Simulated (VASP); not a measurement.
Geometry relaxation of BaZrO3 (part 4 of 5)

BaZrO3 (slab, 10 atoms in the cell); Kohn-Sham DFT of a periodic cell, PBE, VASP PAW PBE potentials, recommended, no spin polarisation (VASP 6.6.1); cutoff 230 eV, 7×7×1 k-mesh, Gaussian smearing of 0.03 eV. 

Geometry of the input (Å; fractional positions):
```
3.9053  0.0000  0.0000
0.0000  3.9053  0.0000
0.0000  0.0000  19.8580
Ba 0.0000  0.0000  0.3525
Ba 0.0000  0.0000  0.5492
O  0.5000  0.5000  0.3525
O  0.0000  0.5000  0.4508
O  0.5000  0.0000  0.4508
O  0.5000  0.5000  0.5492
O  0.0000  0.5000  0.6475
O  0.5000  0.0000  0.6475
Zr 0.5000  0.5000  0.4508
Zr 0.5000  0.5000  0.6475
```

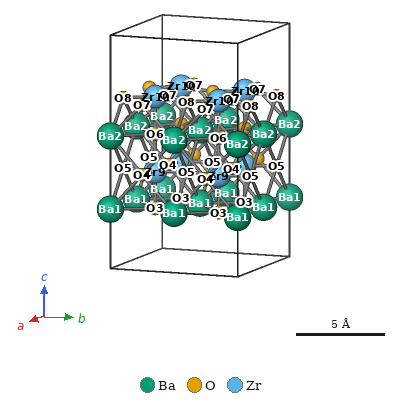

Figure 1. The geometry at step 4, counting from 0 (ball-and-stick view of the 2 × 2 repeat of the cell, with the vacuum cut short, seen slightly off an axis; atoms are numbered from 1 in the order of the input).

## Parts of OUTCAR, continued
```
 -----------------------------------------------------------------------------------
      3.90535      0.00000      6.63436        -0.000000     -0.000000      0.011198
      0.00000      0.00000     11.07906        -0.000000     -0.000000      0.002040
      1.95267      1.95267      6.60992        -0.000000      0.000000     -0.012791
      0.00000      1.95267      8.78665        -0.000000     -0.000000     -0.002716
      1.95267      0.00000      8.78665        -0.000000     -0.000000     -0.002716
      1.95267      1.95267     10.98429         0.000000      0.000000     -0.012291
      0.00000      1.95267     13.27469         0.000000      0.000000      0.004850
      1.95267      0.00000     13.27469        -0.000000     -0.000000      0.004850
      1.95267      1.95267      8.74086        -0.000000     -0.000000      0.002711
      1.95267      1.95267     13.07161        -0.000000     -0.000000      0.004866
 -----------------------------------------------------------------------------------
    total drift:                                0.000000      0.000000      0.000275

  FREE ENERGIE OF THE ION-ELECTRON SYSTEM (eV)
  ---------------------------------------------------
  free  energy   TOTEN  =       -81.3314390192 eV

  energy  without entropy=      -81.3314390192  energy(sigma->0) =      -81.33143902

--------------------------------------- Ionic step       20  -------------------------------------------

 number of electron      80.0000188 magnetization

 dipolmoment           0.000000      0.000000      0.286486 electrons x Angstroem

 Free energy of the ion-electron system (eV)
  ---------------------------------------------------
  ext. energy  EPLUGINS =         0.00000000
  ---------------------------------------------------
  free energy    TOTEN  =       -81.33145167 eV

  energy without entropy =      -81.33145167  energy(sigma->0) =      -81.33145167

 E-fermi :   0.6803     XC(G=0):  -5.8223

 val. band max:        0.4410204941   @ k =   0.4286   0.4286   0.0000
 cond. band min:       1.5060724637   @ k =   0.0000   0.0000   0.0000
 fundamental gap:      1.0650519697
 Fermi energy:         0.6803220896

 k-point     1 :       0.0000    0.0000    0.0000
  band No.  band energies     occupation
      1     -47.1862      2.00000
      2     -46.6810      2.00000
      3     -26.7438      2.00000
      4     -25.8908      2.00000
      5     -25.6734      2.00000
      6     -25.6734      2.00000
      7     -25.4060      2.00000
      8     -25.0668      2.00000
      9     -25.0007      2.00000
     10     -25.0007      2.00000
     11     -18.5479      2.00000
     12     -18.3168      2.00000
     13     -17.2829      2.00000
     14     -17.1847      2.00000
     15     -17.0032      2.00000
     16     -16.7059      2.00000
     17     -12.0347      2.00000
     18     -11.6066      2.00000
     19     -11.6066      2.00000
     20     -10.8429      2.00000
     21     -10.8250      2.00000
     22     -10.8250      2.00000
     23      -3.5738      2.00000
     24      -2.7863      2.00000
     25      -2.7733      2.00000
     26      -2.6279      2.00000
     27      -2.6279      2.00000
     28      -2.0541      2.00000
     29      -2.0541      2.00000
     30      -1.9219      2.00000
     31      -1.8171      2.00000
     32      -1.4973      2.00000
     33      -1.4973      2.00000
     34      -1.3048      2.00000
     35      -1.0862      2.00000
     36      -1.0862      2.00000
     37      -1.0545      2.00000
     38      -1.0545      2.00000
     39      -0.1738      2.00000
     40      -0.1738      2.00000
     41       1.5061      0.00000
     42       3.0305      0.00000
     43       3.0481      0.00000
     44       3.1405      0.00000
     45       3.1405      0.00000
     46       3.4858      0.00000
     47       3.9801      0.00000
     48       4.2443      0.00000

 k-point     2 :       0.1429    0.0000    0.0000
  band No.  band energies     occupation
      1     -47.1842      2.00000
      2     -46.6792      2.00000
      3     -26.7277      2.00000
      4     -25.8978      2.00000
      5     -25.7659      2.00000
      6     -25.6696      2.00000
      7     -25.4181      2.00000
      8     -25.1347      2.00000
      9     -25.0436      2.00000
     10     -24.9974      2.00000
     11     -18.4602      2.00000
     12     -18.0386      2.00000
     13     -17.3315      2.00000
     14     -17.1092      2.00000
     15     -16.7668      2.00000
     16     -16.7430      2.00000
     17     -12.0336      2.00000
     18     -11.6024      2.00000
     19     -11.5747      2.00000
     20     -10.8538      2.00000
     21     -10.8307      2.00000
     22     -10.7871      2.00000
     23      -3.6341      2.00000
     24      -3.2652      2.00000
     25      -2.8392      2.00000
     26      -2.7829      2.00000
     27      -2.6967      2.00000
     28      -2.4127      2.00000
     29      -2.2737      2.00000
     30      -2.0397      2.00000
     31      -1.8961      2.00000
     32      -1.7345      2.00000
     33      -1.5785      2.00000
     34      -1.4907      2.00000
     35      -1.4633      2.00000
     36      -1.2841      2.00000
     37      -1.1119      2.00000
     38      -1.0954      2.00000
     39      -0.6278      2.00000
     40      -0.2693      2.00000
     41       1.6945      0.00000
     42       3.1373      0.00000
     43       3.2377      0.00000
     44       3.6213      0.00000
     45       3.6730      0.00000
     46       3.8119      0.00000
     47       4.3083      0.00000
     48       4.5416      0.00000

 k-point     3 :       0.2857    0.0000    0.0000
  band No.  band energies     occupation
      1     -47.1799      2.00000
      2     -46.6753      2.00000
      3     -26.7005      2.00000
      4     -26.0851      2.00000
      5     -25.7747      2.00000
      6     -25.6629      2.00000
      7     -25.4650      2.00000
      8     -25.2968      2.00000
      9     -25.0859      2.00000
     10     -24.9915      2.00000
     11     -18.4452      2.00000
     12     -17.4580      2.00000
     13     -17.2181      2.00000
     14     -17.0809      2.00000
     15     -16.8966      2.00000
     16     -15.9938      2.00000
     17     -12.0276      2.00000
     18     -11.5894      2.00000
     19     -11.5008      2.00000
     20     -10.8785      2.00000
     21     -10.8385      2.00000
     22     -10.6981      2.00000
     23      -4.1227      2.00000
     24      -3.8482      2.00000
     25      -3.6203      2.00000
     26      -3.2649      2.00000
     27      -3.1634      2.00000
     28      -2.9032      2.00000
     29      -2.7340      2.00000
     30      -2.6478      2.00000
     31      -2.5184      2.00000
     32      -2.2155      2.00000
     33      -1.9604      2.00000
     34      -1.7241      2.00000
     35      -1.7205      2.00000
     36      -1.4971      2.00000
     37      -1.3044      2.00000
     38      -1.1468      2.00000
     39      -1.0381      2.00000
     40      -0.3558      2.00000
     41       2.2325      0.00000
     42       3.4838      0.00000
     43       3.9321      0.00000
     44       4.2237      0.00000
     45       4.7889      0.00000
     46       4.8149      0.00000
     47       4.8747      0.00000
     48       4.9000      0.00000

 k-point     4 :       0.4286    0.0000    0.0000
  band No.  band energies     occupation
      1     -47.1766      2.00000
      2     -46.6724      2.00000
      3     -26.6999      2.00000
      4     -26.2349      2.00000
      5     -25.7789      2.00000
      6     -25.6573      2.00000
      7     -25.5021      2.00000
      8     -25.3700      2.00000
      9     -25.1235      2.00000
     10     -24.9867      2.00000
     11     -18.4600      2.00000
     12     -17.5540      2.00000
     13     -17.0916      2.00000
     14     -16.9874      2.00000
     15     -16.4772      2.00000
     16     -15.3200      2.00000
     17     -12.0190      2.00000
     18     -11.5749      2.00000
     19     -11.4396      2.00000
     20     -10.8993      2.00000
     21     -10.8389      2.00000
     22     -10.6234      2.00000
     23      -5.1964      2.00000
     24      -4.4897      2.00000
     25      -4.0043      2.00000
     26      -3.6739      2.00000
     27      -3.5763      2.00000
     28      -3.2696      2.00000
     29      -3.0905      2.00000
     30      -2.9844      2.00000
     31      -2.7546      2.00000
     32      -2.5839      2.00000
     33      -2.0760      2.00000
     34      -2.0550      2.00000
     35      -1.8665      2.00000
     36      -1.4845      2.00000
     37      -1.4661      2.00000
     38      -1.2134      2.00000
     39      -1.1305      2.00000
     40      -0.4116      2.00000
     41       3.0492      0.00000
     42       3.7270      0.00000
     43       3.9945      0.00000
     44       4.9011      0.00000
     45       5.0334      0.00000
     46       5.2847      0.00000
     47       5.3949      0.00000
     48       5.9165      0.00000

 k-point     5 :       0.1429    0.1429    0.0000
  band No.  band energies     occupation
      1     -47.1823      2.00000
      2     -46.6774      2.00000
      3     -26.7107      2.00000
      4     -25.8912      2.00000
      5     -25.8045      2.00000
      6     -25.7376      2.00000
      7     -25.4266      2.00000
      8     -25.1417      2.00000
      9     -25.1115      2.00000
     10     -25.0329      2.00000
     11     -18.1662      2.00000
     12     -17.9723      2.00000
     13     -17.3603      2.00000
     14     -16.8483      2.00000
     15     -16.7943      2.00000
     16     -16.6899      2.00000
     17     -12.0325      2.00000
     18     -11.7535      2.00000
     19     -11.4574      2.00000
     20     -10.9833      2.00000
     21     -10.8616      2.00000
     22     -10.6709      2.00000
     23      -3.6961      2.00000
     24      -3.4505      2.00000
     25      -3.1997      2.00000
     26      -3.1292      2.00000
     27      -2.7179      2.00000
     28      -2.5722      2.00000
     29      -2.1939      2.00000
     30      -2.1664      2.00000
     31      -2.0426      2.00000
     32      -1.9243      2.00000
     33      -1.8145      2.00000
     34      -1.6379      2.00000
     35      -1.5578      2.00000
     36      -1.5136      2.00000
     37      -1.3150      2.00000
     38      -1.0420      2.00000
     39      -0.8000      2.00000
     40      -0.4843      2.00000
     41       1.8717      0.00000
     42       3.2538      0.00000
     43       3.6230      0.00000
     44       3.8545      0.00000
     45       3.9934      0.00000
     46       4.1433      0.00000
     47       4.4360      0.00000
     48       4.5910      0.00000

 [... the levels of 4 k-points are left out ...]

 k-point    10 :       0.4286    0.4286    0.0000
  band No.  band energies     occupation
      1     -47.1665      2.00000
      2     -46.6632      2.00000
      3     -26.5590      2.00000
      4     -26.2748      2.00000
      5     -26.2668      2.00000
      6     -25.6077      2.00000
      7     -25.5190      2.00000
      8     -25.4835      2.00000
      9     -25.4694      2.00000
     10     -25.1119      2.00000
     11     -17.3981      2.00000
     12     -16.8181      2.00000
     13     -16.4658      2.00000
     14     -16.4614      2.00000
     15     -15.3094      2.00000
     16     -15.3020      2.00000
     17     -12.2964      2.00000
     18     -12.2162      2.00000
     19     -12.0634      2.00000
     20     -11.5433      2.00000
     21     -11.4597      2.00000
     22     -10.9700      2.00000
     23      -5.5388      2.00000
     24      -5.0892      2.00000
     25      -4.7633      2.00000
     26      -4.3359      2.00000
     27      -3.9510      2.00000
     28      -3.8936      2.00000
     29      -3.6681      2.00000
     30      -3.5791      2.00000
     31      -3.3266      2.00000
     32      -2.5734      2.00000
     33      -2.5171      2.00000
     34      -1.9685      2.00000
     35      -1.4464      2.00000
     36      -1.3076      2.00000
     37      -1.2392      2.00000
     38      -1.1126      2.00000
     39      -1.0152      2.00000
     40       0.4410      2.00000
     41       3.8156      0.00000
     42       3.9622      0.00000
     43       4.8751      0.00000
     44       5.4885      0.00000
     45       5.5486      0.00000
     46       5.5927      0.00000
     47       5.9731      0.00000
     48       6.1817      0.00000

------------------------ aborting loop because EDIFF is reached ----------------------------------------

 vacuum level on the upper side and lower side of the slab       (xc-potential included)         1.114        -2.157

  FORCE on cell =-STRESS in cart. coord.  units (eV):
  Direction    XX          YY          ZZ          XY          YZ          ZX
  --------------------------------------------------------------------------------------
  -------------------------------------------------------------------------------------
  Total      -49.8285237    -49.8285237    -77.7252514      0.0000000     -0.0000000      0.0000000
  in kB     -263.5922431   -263.5922431   -411.1655708      0.0000000     -0.0000000      0.0000000
  external PRESSURE =    -312.7833523 kB  Pullay stress =       0.0000000 kB

 VOLUME and BASIS-vectors are now :
 -----------------------------------------------------------------------------
  energy-cutoff  :      230.00
  volume of cell :      302.87
      direct lattice vectors                 reciprocal lattice vectors
     3.905350000  0.000000000  0.000000000     0.256058996  0.000000000  0.000000000
     0.000000000  3.905350000  0.000000000     0.000000000  0.256058996  0.000000000
     0.000000000  0.000000000 19.858025000     0.000000000  0.000000000  0.050357475

 POSITION                                       TOTAL-FORCE (eV/Angst)
 -----------------------------------------------------------------------------------
      0.00000      0.00000      6.63461        -0.000000      0.000000      0.006522
      3.90535      3.90535     11.07917        -0.000000      0.000000     -0.000850
      1.95267      1.95267      6.60922        -0.000000      0.000000     -0.002135
      0.00000      1.95267      8.78681        -0.000000      0.000000     -0.002692
      1.95267      0.00000      8.78681        -0.000000      0.000000     -0.002692
      1.95267      1.95267     10.98382        -0.000000      0.000000     -0.003039
      0.00000      1.95267     13.27499         0.000000      0.000000      0.004228
      1.95267      3.90535     13.27499        -0.000000     -0.000000      0.004228
      1.95267      1.95267      8.74081        -0.000000     -0.000000     -0.005003
      1.95267      1.95267     13.07155        -0.000000     -0.000000      0.001433
 -----------------------------------------------------------------------------------
    total drift:                                0.000000      0.000000     -0.000392

  FREE ENERGIE OF THE ION-ELECTRON SYSTEM (eV)
  ---------------------------------------------------
  free  energy   TOTEN  =       -81.3314516665 eV

  energy  without entropy=      -81.3314516665  energy(sigma->0) =      -81.33145167

 reached required accuracy - stopping structural energy minimisation

 vacuum level on the upper side and lower side of the slab         5.271         1.863
```

## CONTCAR
```
BaZrO3
   1.00000000000000
     3.9053499999999999    0.0000000000000000    0.0000000000000000
     0.0000000000000000    3.9053499999999999    0.0000000000000000
     0.0000000000000000    0.0000000000000000   19.8580250000000014
  Ba              O               Zr
     2     6     2
Direct
     0.0000000000000000    0.0000000000000000    0.3341023653082618
     1.0000000000000000    1.0000000000000000    0.5579188267150325
     0.5000000000000000    0.5000000000000000    0.3328236363134968
     0.0000000000000000    0.5000000000000000    0.4424817526771755
     0.5000000000000000    0.0000000000000000    0.4424817526771755
     0.5000000000000000    0.5000000000000000    0.5531172992595629
     0.0000000000000000    0.5000000000000000    0.6684952025110024
     0.5000000000000000    1.0000000000000000    0.6684952025110025
     0.5000000000000000    0.5000000000000000    0.4401653052897483
     0.5000000000000000    0.5000000000000000    0.6582504367375445

  0.00000000E+00  0.00000000E+00  0.00000000E+00
  0.00000000E+00  0.00000000E+00  0.00000000E+00
  0.00000000E+00  0.00000000E+00  0.00000000E+00
  0.00000000E+00  0.00000000E+00  0.00000000E+00
  0.00000000E+00  0.00000000E+00  0.00000000E+00
  0.00000000E+00  0.00000000E+00  0.00000000E+00
  0.00000000E+00  0.00000000E+00  0.00000000E+00
  0.00000000E+00  0.00000000E+00  0.00000000E+00
  0.00000000E+00  0.00000000E+00  0.00000000E+00
  0.00000000E+00  0.00000000E+00  0.00000000E+00
```

## Trajectory as extended XYZ (Å, eV, eV/Å), 10 of the 20 frames kept, from step=0 to step=19
```
10
Lattice="3.9053 0.0000 0.0000 0.0000 3.9053 0.0000 0.0000 0.0000 19.8580" Properties=species:S:1:pos:R:3:forces:R:3 step=0 energy=-79.88595
Ba    0.0000    0.0000    7.0000    0.0000   0.0000  -1.0121
Ba    0.0000    0.0000   10.9054    0.0000   0.0000   0.9943
O     1.9527    1.9527    7.0000    0.0000   0.0000  -3.7311
O     0.0000    1.9527    8.9527    0.0000   0.0000  -0.1286
O     1.9527    0.0000    8.9527    0.0000   0.0000  -0.1286
O     1.9527    1.9527   10.9054    0.0000   0.0000   1.7723
O     0.0000    1.9527   12.8580    0.0000   0.0000   0.4793
O     1.9527    0.0000   12.8580    0.0000   0.0000   0.4793
Zr    1.9527    1.9527    8.9527    0.0000   0.0000  -1.3945
Zr    1.9527    1.9527   12.8580    0.0000   0.0000   2.6696
10
Lattice="3.9053 0.0000 0.0000 0.0000 3.9053 0.0000 0.0000 0.0000 19.8580" Properties=species:S:1:pos:R:3:forces:R:3 step=2 energy=-80.80264
Ba    0.0000    0.0000    6.9222    0.0000   0.0000  -1.4352
Ba    0.0000    0.0000   10.9818    0.0000   0.0000   0.7029
O     1.9527    1.9527    6.7133    0.0000   0.0000   0.7330
O     0.0000    1.9527    8.9428    0.0000   0.0000  -0.3008
O     1.9527    0.0000    8.9428    0.0000   0.0000  -0.3008
O     1.9527    1.9527   11.0416    0.0000   0.0000  -1.5577
O     0.0000    1.9527   12.8949    0.0000   0.0000   0.8485
O     1.9527    0.0000   12.8949    0.0000   0.0000   0.8485
Zr    1.9527    1.9527    8.8455    0.0000   0.0000  -0.0692
Zr    1.9527    1.9527   13.0632    0.0000   0.0000   0.5309
10
Lattice="3.9053 0.0000 0.0000 0.0000 3.9053 0.0000 0.0000 0.0000 19.8580" Properties=species:S:1:pos:R:3:forces:R:3 step=4 energy=-80.99123
Ba    0.0000    0.0000    6.8236    0.0000   0.0000  -0.7159
Ba    0.0000    0.0000   11.0384    0.0000   0.0000  -0.4015
O     1.9527    1.9527    6.6929    0.0000   0.0000   0.2804
O     0.0000    1.9527    8.9235    0.0000   0.0000  -0.3287
O     1.9527    0.0000    8.9235    0.0000   0.0000  -0.3287
O     1.9527    1.9527   10.9823    0.0000   0.0000   1.1264
O     0.0000    1.9527   12.9512    0.0000   0.0000   0.7984
O     1.9527    0.0000   12.9512    0.0000   0.0000   0.7984
Zr    1.9527    1.9527    8.8184    0.0000   0.0000  -0.1316
Zr    1.9527    1.9527   13.1379    0.0000   0.0000  -1.0970
10
Lattice="3.9053 0.0000 0.0000 0.0000 3.9053 0.0000 0.0000 0.0000 19.8580" Properties=species:S:1:pos:R:3:forces:R:3 step=6 energy=-81.19578
Ba    0.0000    0.0000    6.6558    0.0000   0.0000   0.4678
Ba    0.0000    0.0000   11.0580    0.0000   0.0000   0.1064
O     1.9527    1.9527    6.6987    0.0000   0.0000  -0.9674
O     0.0000    1.9527    8.8729    0.0000   0.0000  -0.3163
O     1.9527    0.0000    8.8729    0.0000   0.0000  -0.3163
O     1.9527    1.9527   11.0283    0.0000   0.0000  -0.2815
O     0.0000    1.9527   13.0838    0.0000   0.0000   0.3178
O     1.9527    0.0000   13.0838    0.0000   0.0000   0.3178
Zr    1.9527    1.9527    8.7783    0.0000   0.0000   0.8426
Zr    1.9527    1.9527   13.1102    0.0000   0.0000  -0.1710
10
Lattice="3.9053 0.0000 0.0000 0.0000 3.9053 0.0000 0.0000 0.0000 19.8580" Properties=species:S:1:pos:R:3:forces:R:3 step=8 energy=-81.26214
Ba    0.0000    0.0000    6.6252    0.0000   0.0000   0.3009
Ba    0.0000    0.0000   11.0716    0.0000   0.0000   0.0091
O     1.9527    1.9527    6.6409    0.0000   0.0000   0.1798
O     0.0000    1.9527    8.8354    0.0000   0.0000  -0.1040
O     1.9527    0.0000    8.8354    0.0000   0.0000  -0.1040
O     1.9527    1.9527   11.0273    0.0000   0.0000  -0.3234
O     0.0000    1.9527   13.1504    0.0000   0.0000   0.2519
O     1.9527    0.0000   13.1504    0.0000   0.0000   0.2519
Zr    1.9527    1.9527    8.8163    0.0000   0.0000  -0.5432
Zr    1.9527    1.9527   13.0899    0.0000   0.0000   0.0810
```

(Continued in part 5 of 5.)

Time and hardware: the PBE relaxation behind this (10 atoms in its input) took 5.7 min of wall time on 4 MPI ranks of Intel Xeon Platinum 8488C (Sapphire Rapids). Launch command: `mpirun -np 4 vasp_std > vasp.out`. The host was shared with other jobs, which can slow a run.

A second look at the settings:

A setting needs another look in the VASP run above. ENCUT = 230 eV lies below the default cutoff (ENMAX) of the O potential. An incomplete basis shows most in the stress, where it acts as a false pressure (Pulay stress), and so also in a relaxed cell. The usual choice for stresses is about 1.3 times the largest ENMAX.

So the calculation was run again with this line in the INCAR, and nothing else changed:

```
ENCUT = 520
```

|  | first run | second run |
| --- | --- | --- |
| pressure (GPa) | -31.28 | 9.63 |
| gap on the k mesh (eV) | 1.07 | 0.86 |

With the change the pressure rises by 40.91 GPa and the gap falls by 0.21 eV. As far as this setting goes, the second run's values are the better ones. The other settings and the input cell are as before, and weren't tested.

Both runs used VASP 6.6.1, the later one in a build with local bug fixes that don't change this comparison. The second took 43 min on one core of an Intel Xeon 6975P-C, on a shared host.
